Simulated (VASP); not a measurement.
# AlGa₃N₄: band-structure run (part 2 of 2)

AlGa₃N₄ (Cm, 8 atoms in the cell); Kohn-Sham DFT of a periodic cell, LDA, VASP PAW LDA potentials, recommended, no spin polarisation (VASP 6.6.1); cutoff 300 eV, 4×3×4 k-mesh, Gaussian smearing of 0.02 eV. 

Geometry of the input (Å; fractional positions):
```
-3.0756  0.0000  0.0000
0.0000  5.3185  -0.0013
1.5378  -2.6581  -4.9799
Ga 0.7502  0.4182  0.5005
Ga 0.2479  0.9136  0.4958
Ga 0.9993  0.3323  0.9986
Al 0.5003  0.8336  0.0006
N  0.5603  0.2214  0.1205
N  0.0573  0.7299  0.1146
N  0.8100  0.1425  0.6199
N  0.3147  0.6486  0.6295
```

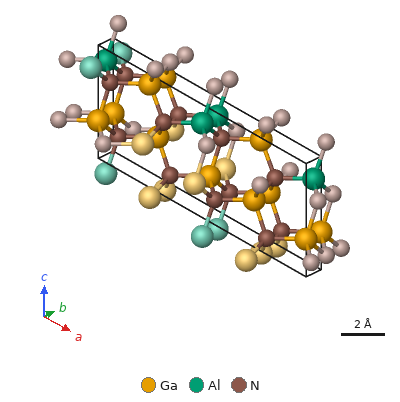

*The structure (ball-and-stick view of the cell 2 times as large as that of the calculation, set on its symmetry axes, seen slightly off an axis; neighbours outside the cell are drawn fainter).*

**Parts of OUTCAR, continued**
```
 val. band max:        6.3567035418   @ k =   0.0000   0.0000   0.0000
 cond. band min:       9.3312183178   @ k =   0.0000   0.0000   0.0000
 fundamental gap:      2.9745147760
 Fermi energy:         6.5162438751

 k-point     1 :       0.0000    0.0000    0.0000
  band No.  band energies     occupation
      1     -10.2182      2.00000
      2      -8.9718      2.00000
      3      -8.7147      2.00000
      4      -8.4690      2.00000
      5      -7.1307      2.00000
      6      -7.1023      2.00000
      7      -7.0836      2.00000
      8      -7.0440      2.00000
      9      -6.9861      2.00000
     10      -6.8958      2.00000
     11      -6.8949      2.00000
     12      -6.8014      2.00000
     13      -6.7786      2.00000
     14      -6.7040      2.00000
     15      -6.6951      2.00000
     16      -6.6528      2.00000
     17      -5.7221      2.00000
     18      -5.6925      2.00000
     19      -5.2062      2.00000
     20      -1.2010      2.00000
     21      -0.8082      2.00000
     22      -0.2746      2.00000
     23       4.1703      2.00000
     24       4.1876      2.00000
     25       4.3535      2.00000
     26       4.5286      2.00000
     27       5.2243      2.00000
     28       5.2511      2.00000
     29       6.3169      2.00000
     30       6.3237      2.00000
     31       6.3567      2.00000
     32       9.3312      0.00000
     33      11.0240      0.00000
     34      11.1556      0.00000
     35      11.7444      0.00000
     36      14.5293      0.00000
     37      15.2099      0.00000
     38      16.4117      0.00000
     39      16.8653      0.00000
     40      16.8948      0.00000
     41      17.1513      0.00000

 k-point     2 :       0.2500    0.0000    0.0000
  band No.  band energies     occupation
      1      -9.6532      2.00000
      2      -8.8817      2.00000
      3      -8.6537      2.00000
      4      -8.3989      2.00000
      5      -7.0521      2.00000
      6      -7.0369      2.00000
      7      -6.9943      2.00000
      8      -6.9685      2.00000
      9      -6.9533      2.00000
     10      -6.9061      2.00000
     11      -6.8464      2.00000
     12      -6.8194      2.00000
     13      -6.7958      2.00000
     14      -6.7691      2.00000
     15      -6.7423      2.00000
     16      -6.6824      2.00000
     17      -5.5768      2.00000
     18      -5.4082      2.00000
     19      -4.8996      2.00000
     20      -0.3639      2.00000
     21      -0.2029      2.00000
     22       0.4121      2.00000
     23       1.6016      2.00000
     24       2.5667      2.00000
     25       3.0036      2.00000
     26       3.5050      2.00000
     27       4.3896      2.00000
     28       4.5369      2.00000
     29       4.8101      2.00000
     30       5.6321      2.00000
     31       5.8256      2.00000
     32      11.4197      0.00000
     33      12.4856      0.00000
     34      13.3671      0.00000
     35      13.7409      0.00000
     36      14.1058      0.00000
     37      14.4519      0.00000
     38      14.6966      0.00000
     39      15.1705      0.00000
     40      16.4263      0.00000
     41      17.0216      0.00000

 k-point     3 :       0.5000    0.0000    0.0000
  band No.  band energies     occupation
      1      -9.0025      2.00000
      2      -8.8047      2.00000
      3      -8.6248      2.00000
      4      -8.3465      2.00000
      5      -7.0282      2.00000
      6      -7.0057      2.00000
      7      -6.9941      2.00000
      8      -6.9255      2.00000
      9      -6.8960      2.00000
     10      -6.8543      2.00000
     11      -6.8295      2.00000
     12      -6.8043      2.00000
     13      -6.7453      2.00000
     14      -6.7368      2.00000
     15      -6.7028      2.00000
     16      -6.0252      2.00000
     17      -5.7367      2.00000
     18      -5.1356      2.00000
     19      -4.9366      2.00000
     20      -0.0484      2.00000
     21       0.1300      2.00000
     22       0.5701      2.00000
     23       1.0663      2.00000
     24       2.0150      2.00000
     25       2.2409      2.00000
     26       3.0105      2.00000
     27       3.1333      2.00000
     28       3.6256      2.00000
     29       3.6626      2.00000
     30       4.7887      2.00000
     31       4.9406      2.00000
     32      12.3528      0.00000
     33      12.4289      0.00000
     34      13.0791      0.00000
     35      13.2900      0.00000
     36      14.5961      0.00000
     37      14.7764      0.00000
     38      15.2002      0.00000
     39      15.6069      0.00000
     40      16.1648      0.00000
     41      16.3221      0.00000

 k-point     4 :       0.0000    0.3333    0.0000
  band No.  band energies     occupation
      1      -9.8077      2.00000
      2      -9.0471      2.00000
      3      -8.8513      2.00000
      4      -8.5470      2.00000
      5      -7.0921      2.00000
      6      -7.0588      2.00000
      7      -7.0455      2.00000
      8      -7.0175      2.00000
      9      -6.9862      2.00000
     10      -6.9244      2.00000
     11      -6.9043      2.00000
     12      -6.8209      2.00000
     13      -6.7736      2.00000
     14      -6.7578      2.00000
     15      -6.7060      2.00000
     16      -6.6761      2.00000
     17      -6.3777      2.00000
     18      -5.8198      2.00000
     19      -5.5042      2.00000
     20      -0.2783      2.00000
     21       0.2764      2.00000
     22       1.3152      2.00000
     23       2.9950      2.00000
     24       3.6244      2.00000
     25       4.1165      2.00000
     26       4.4302      2.00000
     27       4.7556      2.00000
     28       4.8937      2.00000
     29       5.0939      2.00000
     30       5.8485      2.00000
     31       5.9818      2.00000
     32      10.9302      0.00000
     33      11.3625      0.00000
     34      12.2634      0.00000
     35      12.9521      0.00000
     36      14.5867      0.00000
     37      14.9664      0.00000
     38      15.4563      0.00000
     39      15.6944      0.00000
     40      17.0538      0.00000
     41      17.2770      0.00000

 k-point     5 :       0.2500    0.3333    0.0000
  band No.  band energies     occupation
      1      -9.2984      2.00000
      2      -8.9391      2.00000
      3      -8.7772      2.00000
      4      -8.4385      2.00000
      5      -7.0559      2.00000
      6      -7.0387      2.00000
      7      -6.9671      2.00000
      8      -6.9556      2.00000
      9      -6.9325      2.00000
     10      -6.8662      2.00000
     11      -6.8363      2.00000
     12      -6.8224      2.00000
     13      -6.8032      2.00000
     14      -6.7457      2.00000
     15      -6.7007      2.00000
     16      -6.6231      2.00000
     17      -6.1152      2.00000
     18      -5.7903      2.00000
     19      -5.0318      2.00000
     20       0.1577      2.00000
     21       0.6985      2.00000
     22       1.0856      2.00000
     23       2.1320      2.00000
     24       2.4688      2.00000
     25       2.6517      2.00000
     26       2.9509      2.00000
     27       4.0763      2.00000
     28       4.3399      2.00000
     29       4.9360      2.00000
     30       5.2572      2.00000
     31       5.3712      2.00000
     32      11.4980      0.00000
     33      12.4710      0.00000
     34      12.8803      0.00000
     35      13.2411      0.00000
     36      13.8789      0.00000
     37      14.5496      0.00000
     38      15.2922      0.00000
     39      15.9126      0.00000
     40      16.3920      0.00000
     41      16.7395      0.00000

 [... the levels of 11 k-points are left out ...]

 k-point    17 :       0.0000    0.3333    0.5000
  band No.  band energies     occupation
      1      -9.5732      2.00000
      2      -9.2148      2.00000
      3      -8.8787      2.00000
      4      -8.5781      2.00000
      5      -7.0977      2.00000
      6      -7.0630      2.00000
      7      -7.0182      2.00000
      8      -7.0067      2.00000
      9      -6.9762      2.00000
     10      -6.9036      2.00000
     11      -6.8857      2.00000
     12      -6.8115      2.00000
     13      -6.7704      2.00000
     14      -6.7654      2.00000
     15      -6.7198      2.00000
     16      -6.6646      2.00000
     17      -6.5377      2.00000
     18      -6.1898      2.00000
     19      -5.2286      2.00000
     20       0.1462      2.00000
     21       1.0084      2.00000
     22       1.4081      2.00000
     23       2.1875      2.00000
     24       3.4594      2.00000
     25       3.8937      2.00000
     26       4.0460      2.00000
     27       4.9324      2.00000
     28       5.0761      2.00000
     29       5.3935      2.00000
     30       5.4143      2.00000
     31       5.7849      2.00000
     32      11.4355      0.00000
     33      11.6073      0.00000
     34      12.6177      0.00000
     35      13.0716      0.00000
     36      13.6861      0.00000
     37      14.5226      0.00000
     38      15.3361      0.00000
     39      16.1530      0.00000
     40      16.7626      0.00000
     41      17.1292      0.00000

------------------------ aborting loop because EDIFF is reached ----------------------------------------

  FORCE on cell =-STRESS in cart. coord.  units (eV):
  Direction    XX          YY          ZZ          XY          YZ          ZX
  --------------------------------------------------------------------------------------
  -------------------------------------------------------------------------------------
  Total       -3.2171761     -3.4097278     -2.9761531     -0.0000000      0.0067638      0.0000000
  in kB      -63.2696582    -67.0564188    -58.5296490     -0.0000000      0.1330176      0.0000000
  external PRESSURE =     -62.9519087 kB  Pullay stress =       0.0000000 kB

 VOLUME and BASIS-vectors are now :
 -----------------------------------------------------------------------------
  energy-cutoff  :      300.00
  volume of cell :       81.47
      direct lattice vectors                 reciprocal lattice vectors
    -3.075583229  0.000000000  0.000000000    -0.325141583 -0.000023873 -0.100390913
     0.000000000  5.318471658 -0.001264747     0.000000000  0.188000078 -0.100346948
     1.537791615 -2.658071240 -4.979898349     0.000000000 -0.000047746 -0.200781827

 POSITION                                       TOTAL-FORCE (eV/Angst)
 -----------------------------------------------------------------------------------
     -1.53779      0.89370     -2.49295        -0.000000     -0.000145      0.000467
      0.00000      3.54087     -2.47032         0.000000     -0.000483     -0.001408
     -1.53779     -0.88708     -4.97341         0.000000      0.001595     -0.005995
     -1.53779      4.43187     -0.00384         0.000000      0.000262     -0.003565
     -1.53779      0.85721     -0.60058        -0.000000     -0.037262      0.016768
      0.00000      3.57719     -0.57163        -0.000000      0.038910      0.030383
     -1.53779     -0.89004     -3.08723        -0.000000     -0.001922      0.005581
      0.00000      1.77651     -3.13544         0.000000     -0.000955     -0.042231
 -----------------------------------------------------------------------------------
    total drift:                               -0.000159      0.000802      0.000843

  FREE ENERGIE OF THE ION-ELECTRON SYSTEM (eV)
  ---------------------------------------------------
  free  energy   TOTEN  =       -57.9200283801 eV

  energy  without entropy=      -57.9200283801  energy(sigma->0) =      -57.92002838
```

**CONTCAR**
```
AlGa3N4
   1.00000000000000
    -3.0755832292999998    0.0000000000000000    0.0000000000000000
     0.0000000000000000    5.3184716581000000   -0.0012647473000000
     1.5377916146999999   -2.6580712397999999   -4.9798983488999999
  Ga              Al              N
     3     1     4
Direct
     0.7502483535679545    0.4181758034975473    0.5004967271359035
     0.2479133690512185    0.9135730671164239    0.4958267581024387
     0.9993063990056612    0.3322961605773784    0.9986127780113137
     0.5002798758460614    0.8335768832818573    0.0005597316921140
     0.5602724861923818    0.2214225645849695    0.1205449723847565
     0.0573010550800532    0.7298735139805643    0.1146021301601152
     0.8099508249461920    0.1424663187971618    0.6199016498923768
     0.3147276263104857    0.6486156781640844    0.6294552526209714

  0.00000000E+00  0.00000000E+00  0.00000000E+00
  0.00000000E+00  0.00000000E+00  0.00000000E+00
  0.00000000E+00  0.00000000E+00  0.00000000E+00
  0.00000000E+00  0.00000000E+00  0.00000000E+00
  0.00000000E+00  0.00000000E+00  0.00000000E+00
  0.00000000E+00  0.00000000E+00  0.00000000E+00
  0.00000000E+00  0.00000000E+00  0.00000000E+00
  0.00000000E+00  0.00000000E+00  0.00000000E+00
```

**Results in brief**

- outcome: converged
- space group (tolerance 0.01 Å): Cm (8)
- electrons treated: 62
- free energy: −57.9200 eV
- Fermi energy of the self-consistent step: 6.516 eV
- gap on the k-point mesh: 2.97 eV
- gap on the band path: 2.97 eV
- pressure: −6.30 GPa
- largest force (length of the vector): 0.049 eV/Å
- hardware: 2 threads of Intel Xeon @ 2.50GHz (Skylake/Cascade Lake), 128 GiB of memory available, shared host
- wall time: 1.8 min (CPU time 3.6 min)
- peak memory: 0.15 GiB

**Remarks**

The cell is under a tension of 6.3 GPa at this level, so it is not at its volume of zero pressure.

A second look at the settings:

A setting needs another look in the VASP run above. ENCUT = 300 eV lies below the default cutoff (ENMAX) of the N potential. An incomplete basis shows most in the stress, where it acts as a false pressure (Pulay stress), and so also in a relaxed cell. The usual choice for stresses is about 1.3 times the largest ENMAX.

So the calculation was run again with this line in the INCAR, all else as before:

```
ENCUT = 520
```

|  | first run | second run |
| --- | --- | --- |
| pressure (GPa) | -6.30 | 16.04 |
| gap on the k mesh (eV) | 2.97 | 3.10 |
| largest force on an atom (eV/Å) | 0.049 | 0.046 |

With the change the pressure rises by 22.34 GPa and the gap rises by 0.13 eV. As far as this setting goes, the second run's values are the better ones. The other settings and the input cell are as before, and weren't tested. The first pressure is no guide to how far the cell lies from equilibrium.

Both runs used VASP 6.6.1, the later one in a build with local bug fixes that don't change this comparison. The second took 179 s on one core of an Intel Xeon 6975P-C, on a shared host.

The run was started with:

```sh
cat potpaw_LDA.64/Ga_d/POTCAR potpaw_LDA.64/Al/POTCAR potpaw_LDA.64/N/POTCAR > POTCAR
mpirun -np 2 vasp_std > vasp.out
```
